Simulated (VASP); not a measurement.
Geometry relaxation of GaAs (part 2 of 2)

Continued. System: GaAs (F-43m, 2 atoms in the cell). Method: Kohn-Sham DFT of a periodic cell, PBE, VASP PAW PBE potentials, recommended, no spin polarisation (VASP 6.6.1); cutoff 250 eV, 10×10×10 k-mesh, Gaussian smearing of 0.02 eV. The structure derives from an entry of the Crystallography Open Database.

Geometry of the input (Å; fractional positions):
```
0.0000  2.8285  2.8285
2.8285  0.0000  2.8285
2.8285  2.8285  0.0000
Ga 0.0000  0.0000  0.0000
As 0.2500  0.2500  0.2500
```

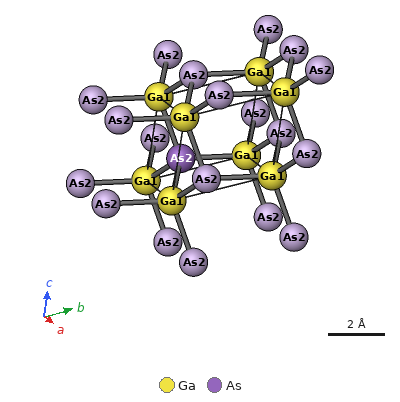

Figure 1. The geometry at step 1, counting from 0 (ball-and-stick view of the cell of the calculation, seen slightly off an axis; neighbours outside the cell are drawn fainter; atoms are numbered from 1 in the order of the input).

Parts of OUTCAR, continued
```
  energy-cutoff  :      250.00
  volume of cell :       45.26
 maximum number of plane-waves:       415
 NGX is ok and might be reduce to    24
   NGX = 11   NGY = 11   NGZ = 11

--------------------------------------- Ionic step        1  -------------------------------------------

 number of electron      18.0000028 magnetization

 Free energy of the ion-electron system (eV)
  ---------------------------------------------------
  ext. energy  EPLUGINS =         0.00000000
  ---------------------------------------------------
  free energy    TOTEN  =        -8.23336367 eV

  energy without entropy =       -8.23336367  energy(sigma->0) =       -8.23336367

------------------------ aborting loop because EDIFF is reached ----------------------------------------

  FORCE on cell =-STRESS in cart. coord.  units (eV):
  Direction    XX          YY          ZZ          XY          YZ          ZX
  --------------------------------------------------------------------------------------
  -------------------------------------------------------------------------------------
  Total        0.0228772      0.0228772      0.0228772     -0.0000000      0.0000000      0.0000000
  in kB        0.8099060      0.8099060      0.8099060     -0.0000000      0.0000000      0.0000000
  external PRESSURE =       0.8099060 kB  Pullay stress =       0.0000000 kB

 VOLUME and BASIS-vectors are now :
 -----------------------------------------------------------------------------
  energy-cutoff  :      250.00
  volume of cell :       45.26
      direct lattice vectors                 reciprocal lattice vectors
     0.000000000  2.828455510  2.828455510    -0.176774921  0.176774921  0.176774921
     2.828455510  0.000000000  2.828455510     0.176774921 -0.176774921  0.176774921
     2.828455510  2.828455510  0.000000000     0.176774921  0.176774921 -0.176774921

 POSITION                                       TOTAL-FORCE (eV/Angst)
 -----------------------------------------------------------------------------------
      0.00000      0.00000      0.00000         0.000000      0.000000     -0.000000
      1.41423      1.41423      1.41423        -0.000000     -0.000000      0.000000
 -----------------------------------------------------------------------------------
    total drift:                                0.000007      0.000007      0.000006

  FREE ENERGIE OF THE ION-ELECTRON SYSTEM (eV)
  ---------------------------------------------------
  free  energy   TOTEN  =        -8.2333636726 eV

  energy  without entropy=       -8.2333636726  energy(sigma->0) =       -8.23336367

--------------------------------------- Ionic step        2  -------------------------------------------

 number of electron      18.0000028 magnetization

------------------------ aborting loop because EDIFF is reached ----------------------------------------

  FORCE on cell =-STRESS in cart. coord.  units (eV):
  Direction    XX          YY          ZZ          XY          YZ          ZX
  --------------------------------------------------------------------------------------
  -------------------------------------------------------------------------------------
  Total       -0.0245031     -0.0245031     -0.0245031      0.0000000     -0.0000000     -0.0000000
  in kB       -0.8660332     -0.8660332     -0.8660332      0.0000000     -0.0000000     -0.0000000
  external PRESSURE =      -0.8660332 kB  Pullay stress =       0.0000000 kB

 VOLUME and BASIS-vectors are now :
 -----------------------------------------------------------------------------
  energy-cutoff  :      250.00
  volume of cell :       45.33
      direct lattice vectors                 reciprocal lattice vectors
     0.000000000  2.830016330  2.830016330    -0.176677426  0.176677426  0.176677426
     2.830016330  0.000000000  2.830016330     0.176677426 -0.176677426  0.176677426
     2.830016330  2.830016330  0.000000000     0.176677426  0.176677426 -0.176677426

 POSITION                                       TOTAL-FORCE (eV/Angst)
 -----------------------------------------------------------------------------------
      2.83002      0.00000      2.83002        -0.000000     -0.000000     -0.000000
      1.41501      1.41501      1.41501         0.000000      0.000000      0.000000
 -----------------------------------------------------------------------------------
    total drift:                                0.000007      0.000007      0.000006

  FREE ENERGIE OF THE ION-ELECTRON SYSTEM (eV)
  ---------------------------------------------------
  free  energy   TOTEN  =        -8.2333549664 eV

  energy  without entropy=       -8.2333549664  energy(sigma->0) =       -8.23335497

--------------------------------------- Ionic step        3  -------------------------------------------

 number of electron      18.0000028 magnetization

 Free energy of the ion-electron system (eV)
  ---------------------------------------------------
  ext. energy  EPLUGINS =         0.00000000
  ---------------------------------------------------
  free energy    TOTEN  =        -8.23336954 eV

  energy without entropy =       -8.23336954  energy(sigma->0) =       -8.23336954

 E-fermi :   3.9917     XC(G=0):  -9.5770

 val. band max:        3.9073302399   @ k =   0.0000   0.0000   0.0000
 cond. band min:       4.4094663304   @ k =   0.0000   0.0000   0.0000
 fundamental gap:      0.5021360904
 Fermi energy:         3.9917210929

 k-point     1 :       0.0000    0.0000    0.0000
  band No.  band energies     occupation
      1     -10.9559      2.00000
      2     -10.9559      2.00000
      3     -10.9559      2.00000
      4     -10.8815      2.00000
      5     -10.8815      2.00000
      6      -8.8001      2.00000
      7       3.9073      2.00000
      8       3.9073      2.00000
      9       3.9073      2.00000
     10       4.4095      0.00000
     11       7.6393      0.00000
     12       7.6393      0.00000
     13       7.6393      0.00000

 k-point     2 :       0.1000    0.0000    0.0000
  band No.  band energies     occupation
      1     -10.9601      2.00000
      2     -10.9516      2.00000
      3     -10.9516      2.00000
      4     -10.8796      2.00000
      5     -10.8796      2.00000
      6      -8.6833      2.00000
      7       2.3942      2.00000
      8       3.7493      2.00000
      9       3.7493      2.00000
     10       5.3748      0.00000
     11       7.8740      0.00000
     12       7.8741      0.00000
     13       7.8916      0.00000

 k-point     3 :       0.2000    0.0000    0.0000
  band No.  band energies     occupation
      1     -10.9840      2.00000
      2     -10.9477      2.00000
      3     -10.9477      2.00000
      4     -10.8769      2.00000
      5     -10.8769      2.00000
      6      -8.3477      2.00000
      7       0.6129      2.00000
      8       3.4082      2.00000
      9       3.4082      2.00000
     10       5.4830      0.00000
     11       8.3331      0.00000
     12       8.3331      0.00000
     13       9.0607      0.00000

 k-point     4 :       0.3000    0.0000    0.0000
  band No.  band energies     occupation
      1     -11.0096      2.00000
      2     -10.9404      2.00000
      3     -10.9404      2.00000
      4     -10.8765      2.00000
      5     -10.8765      2.00000
      6      -7.8450      2.00000
      7      -0.9973      2.00000
      8       3.0749      2.00000
      9       3.0749      2.00000
     10       5.2051      0.00000
     11       8.5874      0.00000
     12       8.5874      0.00000
     13      10.6633      0.00000

 k-point     5 :       0.4000    0.0000    0.0000
  band No.  band energies     occupation
      1     -11.0271      2.00000
      2     -10.9371      2.00000
      3     -10.9371      2.00000
      4     -10.8780      2.00000
      5     -10.8780      2.00000
      6      -7.3090      2.00000
      7      -2.2213      2.00000
      8       2.8491      2.00000
      9       2.8491      2.00000
     10       4.9803      0.00000
     11       8.5799      0.00000
     12       8.5799      0.00000
     13      11.6393      0.00000

 [... the levels of 18 k-points are left out ...]

 k-point    24 :       0.4000    0.3000    0.0000
  band No.  band energies     occupation
      1     -11.0430      2.00000
      2     -10.9233      2.00000
      3     -10.9230      2.00000
      4     -10.8966      2.00000
      5     -10.8699      2.00000
      6      -7.0736      2.00000
      7      -1.7518      2.00000
      8       1.3307      2.00000
      9       1.6675      2.00000
     10       5.7564      0.00000
     11       6.7671      0.00000
     12      11.1967      0.00000
     13      11.8308      0.00000

 [... further k-points ...]

------------------------ aborting loop because EDIFF is reached ----------------------------------------

  FORCE on cell =-STRESS in cart. coord.  units (eV):
  Direction    XX          YY          ZZ          XY          YZ          ZX
  --------------------------------------------------------------------------------------
  -------------------------------------------------------------------------------------
  Total        0.0014399      0.0014399      0.0014399      0.0000000      0.0000000      0.0000000
  in kB        0.0509449      0.0509449      0.0509449      0.0000000      0.0000000      0.0000000
  external PRESSURE =       0.0509449 kB  Pullay stress =       0.0000000 kB

 VOLUME and BASIS-vectors are now :
 -----------------------------------------------------------------------------
  energy-cutoff  :      250.00
  volume of cell :       45.28
      direct lattice vectors                 reciprocal lattice vectors
     0.000000000  2.829008156  2.829008156    -0.176740388  0.176740388  0.176740388
     2.829008156  0.000000000  2.829008156     0.176740388 -0.176740388  0.176740388
     2.829008156  2.829008156  0.000000000     0.176740388  0.176740388 -0.176740388

 POSITION                                       TOTAL-FORCE (eV/Angst)
 -----------------------------------------------------------------------------------
      0.00000      0.00000      0.00000        -0.000000      0.000000      0.000000
      1.41450      1.41450      1.41450         0.000000     -0.000000     -0.000000
 -----------------------------------------------------------------------------------
    total drift:                                0.000007      0.000007      0.000006

  FREE ENERGIE OF THE ION-ELECTRON SYSTEM (eV)
  ---------------------------------------------------
  free  energy   TOTEN  =        -8.2333695406 eV

  energy  without entropy=       -8.2333695406  energy(sigma->0) =       -8.23336954

 reached required accuracy - stopping structural energy minimisation
```

CONTCAR
```
GaAs
   1.00000000000000
     0.0000000000000000    2.8290081560699356    2.8290081560699356
     2.8290081560699356    0.0000000000000000    2.8290081560699356
     2.8290081560699356    2.8290081560699356    0.0000000000000000
  Ga              As
     1     1
Direct
     0.0000000000000000    0.0000000000000000    0.0000000000000000
     0.2500000000000000    0.2500000000000000    0.2500000000000000

  0.00000000E+00  0.00000000E+00  0.00000000E+00
  0.00000000E+00  0.00000000E+00  0.00000000E+00
```

Trajectory as extended XYZ (Å, eV, eV/Å), 3 frames, from step=0 to step=2
```
2
Lattice="0.0000 2.8285 2.8285 2.8285 0.0000 2.8285 2.8285 2.8285 0.0000" Properties=species:S:1:pos:R:3:forces:R:3 step=0 energy=-8.23336
Ga    0.0000    0.0000    0.0000    0.0000   0.0000   0.0000
As    1.4142    1.4142    1.4142    0.0000   0.0000   0.0000
2
Lattice="0.0000 2.8300 2.8300 2.8300 0.0000 2.8300 2.8300 2.8300 0.0000" Properties=species:S:1:pos:R:3:forces:R:3 step=1 energy=-8.23335
Ga    2.8300    0.0000    2.8300    0.0000   0.0000   0.0000
As    1.4150    1.4150    1.4150    0.0000   0.0000   0.0000
2
Lattice="0.0000 2.8290 2.8290 2.8290 0.0000 2.8290 2.8290 2.8290 0.0000" Properties=species:S:1:pos:R:3:forces:R:3 step=2 energy=-8.23337
Ga    0.0000    0.0000    0.0000    0.0000   0.0000   0.0000
As    1.4145    1.4145    1.4145    0.0000   0.0000   0.0000
```

Summary

```json
{"quantity": "outcome", "value": "converged"}
{"quantity": "space group (tolerance 0.01 Å)", "value": "F-43m (216)"}
{"quantity": "electrons treated", "value": "18"}
{"quantity": "free energy", "value": "−8.2334 eV"}
{"quantity": "gap on the k-point mesh", "value": "0.50 eV"}
{"quantity": "pressure", "value": "0.01 GPa"}
{"quantity": "final volume", "value": "45.28 Å³"}
{"quantity": "largest force (length of the vector) at the end", "value": "under 0.001 eV/Å"}
{"quantity": "final cell", "value": "a = 4.001 Å, b = 4.001 Å, c = 4.001 Å, α = 60.00°, β = 60.00°, γ = 60.00°"}
{"quantity": "hardware", "value": "1 thread of Intel Xeon (Granite Rapids), 96 GiB of memory available, shared host"}
{"quantity": "wall time", "value": "12 s"}
{"quantity": "peak memory", "value": "0.14 GiB"}
```

Checking the settings:

There is a fault in the input of the VASP run above. ENCUT = 250 eV lies below the default cutoff (ENMAX) of the Ga_d potential. An incomplete basis shows most in the stress, where it acts as a false pressure (Pulay stress), and so also in a relaxed cell. The usual choice for stresses is about 1.3 times the largest ENMAX.

The run was repeated with this line in the INCAR, and nothing else changed:

```
ENCUT = 380
```

|  | first run | second run |
| --- | --- | --- |
| relaxed volume per atom (Å³) | 22.64 | 23.69 |
| relaxed length of the first cell vector (Å) | 4.001 | 4.062 |
| gap on the k mesh (eV) | 0.50 | 0.17 |

With the change the relaxed volume per atom grows by 1.05 Å³ (4.6 %) and the gap falls by 0.33 eV. As far as this setting goes, the second run's values are the better ones. The other settings and the input cell are as before, and weren't tested.

Both runs used VASP 6.6.1, the later one in a build with local bug fixes that don't change this comparison. The second took 49 s on one core of an Intel Xeon Platinum 8259CL, on a shared host.

The run was started with:

```sh
cat potpaw_PBE.64/Ga_d/POTCAR potpaw_PBE.64/As/POTCAR > POTCAR
mpirun -np 1 vasp_std > vasp.out
```
